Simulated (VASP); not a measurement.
**Geometry relaxation of SiB (part 5 of 5)**

SiB (P1, 8 atoms in the cell); Kohn-Sham DFT of a periodic cell, PBE, VASP PAW PBE potentials, recommended, no spin polarisation (VASP 6.6.1); cutoff 520 eV, 8×8×4 k-mesh, Gaussian smearing of 0.15 eV. The structure was built on a prototype by a generator; it need not be a known phase.

Geometry of the input (Å; fractional positions):
```
6.4459  0.0474  -0.0867
-1.5910  2.7515  0.0072
-0.0796  -0.0308  5.7881
Si 0.3313  0.3265  0.5194
Si 0.8271  0.3111  0.5228
Si 0.1578  0.6757  0.0197
Si 0.6597  0.7035  0.0248
B  0.3370  0.3452  0.8680
B  0.8448  0.3581  0.8679
B  0.1608  0.6860  0.3585
B  0.6834  0.6717  0.3537
```

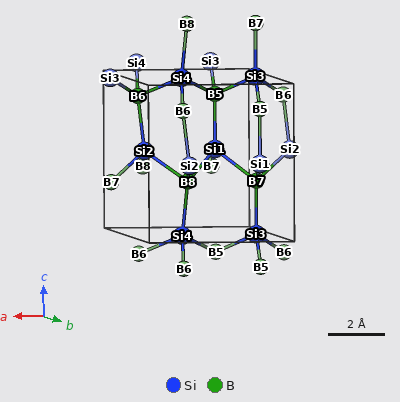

**Figure 1.** The geometry at step 30, counting from 0 (ball-and-stick view of the cell of the calculation, seen at an oblique angle; neighbours outside the cell are drawn fainter; atoms are numbered from 1 in the order of the input).

Trajectory as extended XYZ, continued:
```
8
Lattice="6.2486 0.1115 -0.0111 -1.5152 2.7750 0.0018 -0.0113 -0.0030 5.8464" Properties=species:S:1:pos:R:3:forces:R:3 step=9 energy=-45.46425
Si    1.5809    0.9650    3.0443    0.0088  -0.0232   0.0360
Si    4.7130    1.0091    3.0425   -0.0011   0.0541  -0.0044
Si   -0.0109    1.9276    0.1269    0.0297  -0.0291  -0.0562
Si    3.1198    1.9785    0.1219   -0.0040   0.0009   0.0188
B     1.5749    0.9745    5.0327   -0.0333  -0.0306   0.0473
B     4.6915    1.0261    5.0320    0.0594  -0.0295   0.0002
B    -0.0013    1.9139    2.1150   -0.0780  -0.0080   0.0180
B     3.1203    1.9564    2.1136    0.0183   0.0654  -0.0596
8
Lattice="6.1622 0.1246 0.0023 -1.4889 2.7988 0.0002 0.0014 0.0005 5.8332" Properties=species:S:1:pos:R:3:forces:R:3 step=12 energy=-45.47416
Si    1.5650    0.9656    3.0522    0.0280  -0.0190  -0.1465
Si    4.6552    1.0496    3.0457   -0.0925  -0.2184  -0.0776
Si   -0.0033    1.9476    0.1237    0.0017   0.0577   0.0146
Si    3.0865    1.9997    0.1302   -0.0387   0.0762  -0.1225
B     1.5645    0.9766    5.0314    0.0439  -0.1019   0.0606
B     4.6571    1.0231    5.0256   -0.0087  -0.0195   0.1133
B    -0.0023    1.9423    2.1102    0.0609   0.1283   0.0165
B     3.0716    2.0081    2.1105    0.0055   0.0965   0.1416
8
Lattice="6.0984 0.1309 0.0169 -1.4710 2.8193 -0.0030 0.0151 0.0011 5.8169" Properties=species:S:1:pos:R:3:forces:R:3 step=14 energy=-45.47615
Si    1.5563    0.9667    3.0553    0.0358  -0.0539  -0.3392
Si    4.6148    1.0743    3.0481   -0.1812  -0.4237  -0.1463
Si    0.0012    1.9620    0.1206   -0.0332   0.1891   0.0505
Si    3.0600    2.0149    0.1408   -0.0635   0.1684  -0.3506
B     1.5593    0.9771    5.0255    0.1222  -0.1981   0.1063
B     4.6346    1.0213    5.0199   -0.0686  -0.0853   0.2002
B    -0.0037    1.9630    2.1031    0.1953   0.2677   0.0496
B     3.0379    2.0446    2.1036   -0.0069   0.1359   0.4296
8
Lattice="6.0601 0.1338 0.0238 -1.4607 2.8326 -0.0047 0.0216 0.0010 5.8136" Properties=species:S:1:pos:R:3:forces:R:3 step=16 energy=-45.48273
Si    1.5502    0.9671    3.0586    0.0334  -0.0780  -0.4005
Si    4.5888    1.0866    3.0510   -0.2350  -0.5246  -0.1514
Si    0.0033    1.9718    0.1190   -0.0491   0.2730   0.0819
Si    3.0434    2.0247    0.1449   -0.0647   0.2117  -0.4261
B     1.5550    0.9765    5.0273    0.1562  -0.2532   0.0953
B     4.6188    1.0195    5.0215   -0.0989  -0.1186   0.2148
B    -0.0046    1.9766    2.1012    0.2657   0.3388   0.0517
B     3.0170    2.0664    2.1025   -0.0076   0.1508   0.5342
8
Lattice="5.8864 0.1466 0.0540 -1.4142 2.8932 -0.0122 0.0501 0.0006 5.8016" Properties=species:S:1:pos:R:3:forces:R:3 step=19 energy=-45.50480
Si    1.5221    0.9686    3.0739    0.0656  -0.1121  -0.6435
Si    4.4700    1.1417    3.0645   -0.4539  -0.9636  -0.0996
Si    0.0127    2.0173    0.1120   -0.1253   0.6314   0.2234
Si    2.9678    2.0696    0.1622   -0.0677   0.3865  -0.7672
B     1.5348    0.9730    5.0377    0.2821  -0.5144   0.0201
B     4.5451    1.0102    5.0306   -0.2407  -0.2488   0.2590
B    -0.0078    2.0393    2.0939    0.5897   0.6413   0.0348
B     2.9223    2.1664    2.0991   -0.0497   0.1797   0.9730
8
Lattice="5.7023 0.1575 0.0779 -1.3663 2.9620 -0.0186 0.0720 -0.0006 5.8115" Properties=species:S:1:pos:R:3:forces:R:3 step=21 energy=-45.56538
Si    1.4881    0.9691    3.0945    0.0748  -0.0906  -0.7311
Si    4.3360    1.1917    3.0833   -0.6061  -1.3254   0.0367
Si    0.0202    2.0732    0.1066   -0.1796   0.9050   0.3347
Si    2.8857    2.1216    0.1705   -0.0148   0.5839  -0.8523
B     1.5083    0.9646    5.0663    0.2675  -0.7401  -0.1405
B     4.4562    0.9963    5.0556   -0.3086  -0.3111   0.2204
B    -0.0099    2.1137    2.0943    0.8704   0.8143   0.0151
B     2.8187    2.2759    2.1071   -0.1036   0.1639   1.1171
8
Lattice="5.3768 0.1722 0.1128 -1.2844 3.0879 -0.0282 0.1028 -0.0029 5.8352" Properties=species:S:1:pos:R:3:forces:R:3 step=23 energy=-45.66437
Si    1.4234    0.9673    3.1277    0.0778   0.0799  -0.9298
Si    4.0902    1.2700    3.1152   -0.6973  -1.6683   0.1549
Si    0.0296    2.1810    0.0994   -0.2513   0.9603   0.4234
Si    2.7381    2.2168    0.1764    0.0774   0.6247  -0.7993
B     1.4548    0.9411    5.1195    0.0660  -0.7575  -0.3485
B     4.2877    0.9633    5.1010   -0.2382  -0.0484   0.1776
B    -0.0111    2.2557    2.0974    1.2143   0.8849   0.1493
B     2.6309    2.4751    2.1264   -0.2487  -0.0756   1.1722
8
Lattice="5.2635 0.1722 0.1172 -1.2589 3.1365 -0.0297 0.1051 -0.0039 5.8503" Properties=species:S:1:pos:R:3:forces:R:3 step=26 energy=-45.69813
Si    1.3960    0.9648    3.1358    0.0636   0.2161  -0.9343
Si    3.9951    1.2852    3.1250   -0.6000  -1.5795  -0.0005
Si    0.0290    2.2281    0.0993   -0.2097   0.7291   0.4164
Si    2.6848    2.2535    0.1689    0.1192   0.5682  -0.5648
B     1.4290    0.9249    5.1408   -0.1667  -0.5623  -0.4352
B     4.2192    0.9445    5.1177   -0.0912   0.1641   0.1763
B    -0.0101    2.3155    2.1010    1.1880   0.6740   0.3240
B     2.5594    2.5483    2.1391   -0.3033  -0.2096   1.0180
8
Lattice="5.2936 0.1396 0.0866 -1.2846 3.1130 -0.0251 0.0722 -0.0094 5.8341" Properties=species:S:1:pos:R:3:forces:R:3 step=28 energy=-45.91598
Si    1.3824    0.9539    3.0932   -0.0850   0.2855  -0.4649
Si    3.9800    1.2041    3.0930   -0.1184  -0.8349  -0.1276
Si    0.0094    2.2230    0.1085    0.0253   0.2782   0.2585
Si    2.6889    2.2302    0.1378   -0.0190   0.3719  -0.1256
B     1.3979    0.8940    5.1046   -0.3237  -0.0350  -0.4138
B     4.2028    0.9172    5.0838   -0.0595   0.2312   0.1560
B    -0.0032    2.3039    2.1025    0.8158   0.1161   0.3504
B     2.5432    2.4931    2.1432   -0.2354  -0.4130   0.3671
8
Lattice="5.3197 0.1114 0.0600 -1.3070 3.0927 -0.0210 0.0437 -0.0142 5.8200" Properties=species:S:1:pos:R:3:forces:R:3 step=30 energy=-45.97669
Si    1.3709    0.9442    3.0564   -0.2399   0.3571  -0.0131
Si    3.9672    1.1347    3.0654    0.1831  -0.0995  -0.1407
Si   -0.0080    2.2183    0.1163    0.1891  -0.0993   0.1494
Si    2.6924    2.2097    0.1109   -0.1289   0.1499   0.1847
B     1.3712    0.8675    5.0734   -0.4008   0.4015  -0.4082
B     4.1885    0.8935    5.0544   -0.0367   0.3068   0.1405
B     0.0030    2.2932    2.1034    0.5759  -0.3563   0.2869
B     2.5289    2.4455    2.1467   -0.1419  -0.6601  -0.1995
8
Lattice="5.2839 0.0617 0.0179 -1.3286 3.1631 -0.0051 -0.0027 -0.0045 5.8219" Properties=species:S:1:pos:R:3:forces:R:3 step=32 energy=-46.10883
Si    1.3151    0.9835    3.0280   -0.2552  -0.6784   0.1433
Si    3.9070    1.0828    3.0286    0.2189  -0.1161  -0.2041
Si   -0.0238    2.2672    0.1383    0.2252   0.3924  -0.2458
Si    2.6462    2.2458    0.0945   -0.0898   0.1483   0.0335
B     1.2855    0.8972    5.0308   -0.4769   0.0439   0.3111
B     4.1048    0.9060    5.0370    0.0142  -0.0111   0.1447
B     0.0238    2.3275    2.1325    0.3732   0.1721   0.1302
B     2.4600    2.4189    2.1402   -0.0096   0.0488  -0.3129
8
Lattice="5.1581 0.0287 -0.0098 -1.3170 3.1962 0.0012 -0.0331 -0.0057 5.8079" Properties=species:S:1:pos:R:3:forces:R:3 step=35 energy=-46.25080
Si    1.2284    0.9204    3.0274    0.2840  -0.1345   0.3542
Si    3.8148    1.0241    2.9715   -0.1307   0.1658   0.0118
Si   -0.0103    2.3439    0.1313   -0.1996   0.1779   0.2666
Si    2.5579    2.2785    0.0793    0.1869  -0.1546  -0.2099
B     1.1347    0.9163    5.0227   -0.4730   0.1383   0.0929
B     3.9759    0.9060    5.0232    0.3043   0.0481  -0.2659
B     0.0954    2.3513    2.1451    0.3867  -0.2173  -0.4312
B     2.3580    2.3872    2.0949   -0.3586  -0.0237   0.1814
8
Lattice="5.1089 0.0122 -0.0161 -1.3148 3.2051 0.0088 -0.0399 0.0051 5.8115" Properties=species:S:1:pos:R:3:forces:R:3 step=37 energy=-46.38390
Si    1.2112    0.8664    3.0729    0.2525  -0.0094  -0.0894
Si    3.7752    1.0031    2.9511   -0.1283   0.3405  -0.1212
Si   -0.0147    2.4075    0.1558   -0.2823  -0.0632   0.0380
Si    2.5356    2.2824    0.0598    0.0524  -0.3581  -0.0864
B     1.0079    0.9505    5.0426   -0.3556   0.1941   0.0348
B     3.9548    0.9227    5.0132    0.5174   0.1072  -0.2049
B     0.1903    2.3434    2.1236    0.3063  -0.2421   0.3131
B     2.2827    2.3602    2.0949   -0.3624   0.0309   0.1161
8
Lattice="5.1278 -0.0076 -0.0090 -1.3320 3.1790 0.0062 -0.0319 0.0039 5.8199" Properties=species:S:1:pos:R:3:forces:R:3 step=39 energy=-46.48436
Si    1.2382    0.8032    3.1102    0.0517  -0.0582   0.0011
Si    3.7833    0.9953    2.9336    0.0839   0.3266  -0.1093
Si   -0.0466    2.4333    0.1815   -0.1111   0.0686   0.1916
Si    2.5473    2.2263    0.0381   -0.2281  -0.1900  -0.0324
B     0.8999    0.9720    5.0626    0.1234  -0.0405  -0.1308
B     4.0355    0.9202    4.9992    0.1641  -0.2059  -0.0112
B     0.2950    2.2867    2.1303   -0.2844  -0.0842   0.2826
B     2.2246    2.3097    2.1062    0.2005   0.1836  -0.1916
8
Lattice="5.1353 -0.0210 0.0022 -1.3422 3.1791 0.0015 -0.0193 0.0008 5.7953" Properties=species:S:1:pos:R:3:forces:R:3 step=42 energy=-46.51720
Si    1.2527    0.7859    3.1004    0.1436   0.2851   0.0094
Si    3.8001    1.0132    2.9143    0.0014   0.0619   0.0261
Si   -0.0650    2.4418    0.1962   -0.1203  -0.2171   0.0577
Si    2.5252    2.1985    0.0335    0.0128  -0.1119  -0.1580
B     0.9105    0.9663    5.0379   -0.0168   0.0617   0.1422
B     4.0680    0.8879    4.9850    0.0903  -0.0277  -0.0548
B     0.2762    2.2723    2.1481   -0.0330  -0.1372  -0.0663
B     2.2420    2.3160    2.0847   -0.0781   0.0852   0.0438
8
Lattice="5.1215 -0.0237 0.0057 -1.3403 3.1782 -0.0002 -0.0153 -0.0007 5.7983" Properties=species:S:1:pos:R:3:forces:R:3 step=44 energy=-46.52848
Si    1.2628    0.8017    3.1023    0.1321  -0.0485   0.0942
Si    3.7939    1.0226    2.9162    0.0102  -0.0374   0.0457
Si   -0.0772    2.4272    0.2033   -0.1130  -0.0056   0.0701
Si    2.5119    2.1836    0.0214    0.0472  -0.0011  -0.0134
B     0.9135    0.9676    5.0500    0.0196  -0.1568   0.0026
B     4.0694    0.8760    4.9872    0.0281  -0.0605  -0.1063
B     0.2646    2.2592    2.1524   -0.0178   0.2069  -0.0326
B     2.2375    2.3244    2.0850   -0.1064   0.1029  -0.0603
8
Lattice="5.1308 -0.0202 0.0098 -1.3406 3.1741 -0.0040 -0.0106 -0.0056 5.7952" Properties=species:S:1:pos:R:3:forces:R:3 step=46 energy=-46.53651
Si    1.2863    0.8075    3.1078   -0.0238   0.0503   0.0001
Si    3.8064    1.0275    2.9189    0.0720   0.0222  -0.0371
Si   -0.0918    2.4150    0.2116   -0.0048  -0.0193  -0.0735
Si    2.5178    2.1746    0.0115   -0.0311   0.0229   0.0479
B     0.9231    0.9535    5.0536   -0.0077  -0.0763   0.0068
B     4.0901    0.8637    4.9770    0.0132  -0.0498  -0.0160
B     0.2594    2.2633    2.1496    0.0714   0.0501   0.1402
B     2.2378    2.3373    2.0780   -0.0892  -0.0001  -0.0684
8
Lattice="5.1243 -0.0145 0.0124 -1.3354 3.1768 -0.0024 -0.0077 -0.0015 5.8001" Properties=species:S:1:pos:R:3:forces:R:3 step=49 energy=-46.54034
Si    1.2926    0.8217    3.1172    0.0084   0.0293  -0.0185
Si    3.8129    1.0394    2.9191   -0.0175  -0.0121  -0.0204
Si   -0.0938    2.4076    0.2151   -0.0009  -0.0048  -0.0023
Si    2.5119    2.1775    0.0160    0.0093  -0.0068  -0.0301
B     0.9262    0.9502    5.0610    0.0132  -0.0326   0.0522
B     4.0927    0.8634    4.9782   -0.0206  -0.0084   0.0108
B     0.2660    2.2789    2.1627   -0.0001   0.0212  -0.0182
B     2.2259    2.3517    2.0728    0.0081   0.0141   0.0265
8
Lattice="5.1233 -0.0161 0.0103 -1.3361 3.1757 -0.0014 -0.0102 -0.0008 5.8001" Properties=species:S:1:pos:R:3:forces:R:3 step=51 energy=-46.54072
Si    1.2919    0.8241    3.1170   -0.0107   0.0135   0.0232
Si    3.8107    1.0377    2.9156   -0.0084   0.0115   0.0002
Si   -0.0945    2.4042    0.2163   -0.0012  -0.0019  -0.0192
Si    2.5102    2.1748    0.0142    0.0134  -0.0139  -0.0153
B     0.9244    0.9480    5.0633    0.0039  -0.0199   0.0059
B     4.0887    0.8608    4.9767   -0.0162  -0.0017  -0.0077
B     0.2648    2.2807    2.1620   -0.0028   0.0058   0.0161
B     2.2227    2.3517    2.0725    0.0219   0.0066  -0.0031
```

Key numbers:

```csv
quantity,value
outcome,converged
space group (tolerance 0.01 Å),P1 (1) → P2₁ (4)
electrons treated,28
free energy,−46.5407 eV
gap on the k-point mesh,none (metallic)
pressure,0.05 GPa
final volume,94.24 Å³
largest force (length of the vector) at the end,0.029 eV/Å
final cell,"a = 5.123 Å, b = 3.445 Å, c = 5.800 Å, α = 89.99°, β = 89.99°, γ = 113.00°"
wall time,18 min (CPU time 71 min)
peak memory,0.26 GiB
```

The volume changed by more than 5 % on the plane waves of the start, so the result carries a basis error; a second relaxation from the end is advised.

Hardware: 4 MPI ranks of Intel Xeon Platinum 8375C (Ice Lake). The host was shared with other jobs.

A second look at the settings:

There is a warning in the output of the VASP run above:

```
You have a (more or less) 'small supercell' and for smaller cells
it is recommended to use the reciprocal-space projection scheme!
The real-space optimization is not efficient for small cells and it
is also less accurate ...
Therefore, set LREAL=.FALSE. in the INCAR file.
```

LREAL = Auto evaluates the projectors on a real-space grid. That approximation is meant to save time in large cells, and LREAL = .FALSE. avoids its error.

The run was repeated with this line in the INCAR, all else as before:

```
LREAL = .FALSE.
```

The warning no longer appears.

|  | first run | second run |
| --- | --- | --- |
| energy per atom, σ → 0 (eV) | -5.8171 | -5.8169 |
| relaxed volume per atom (Å³) | 11.78 | 11.79 |
| relaxed length of the first cell vector (Å) | 5.123 | 5.126 |
| relaxed length of the second cell vector (Å) | 3.445 | 3.447 |
| relaxed length of the third cell vector (Å) | 5.800 | 5.800 |

Here the values hardly move, which could only be known by checking.

Both runs used VASP 6.6.1, the later one in a build with local bug fixes. The second took 61 min on one core of an Intel Xeon Platinum 8375C, on a shared host.

Launch command:

```sh
cat potpaw_PBE.64/Si/POTCAR potpaw_PBE.64/B/POTCAR > POTCAR
mpirun -np 4 vasp_std > vasp.out
```
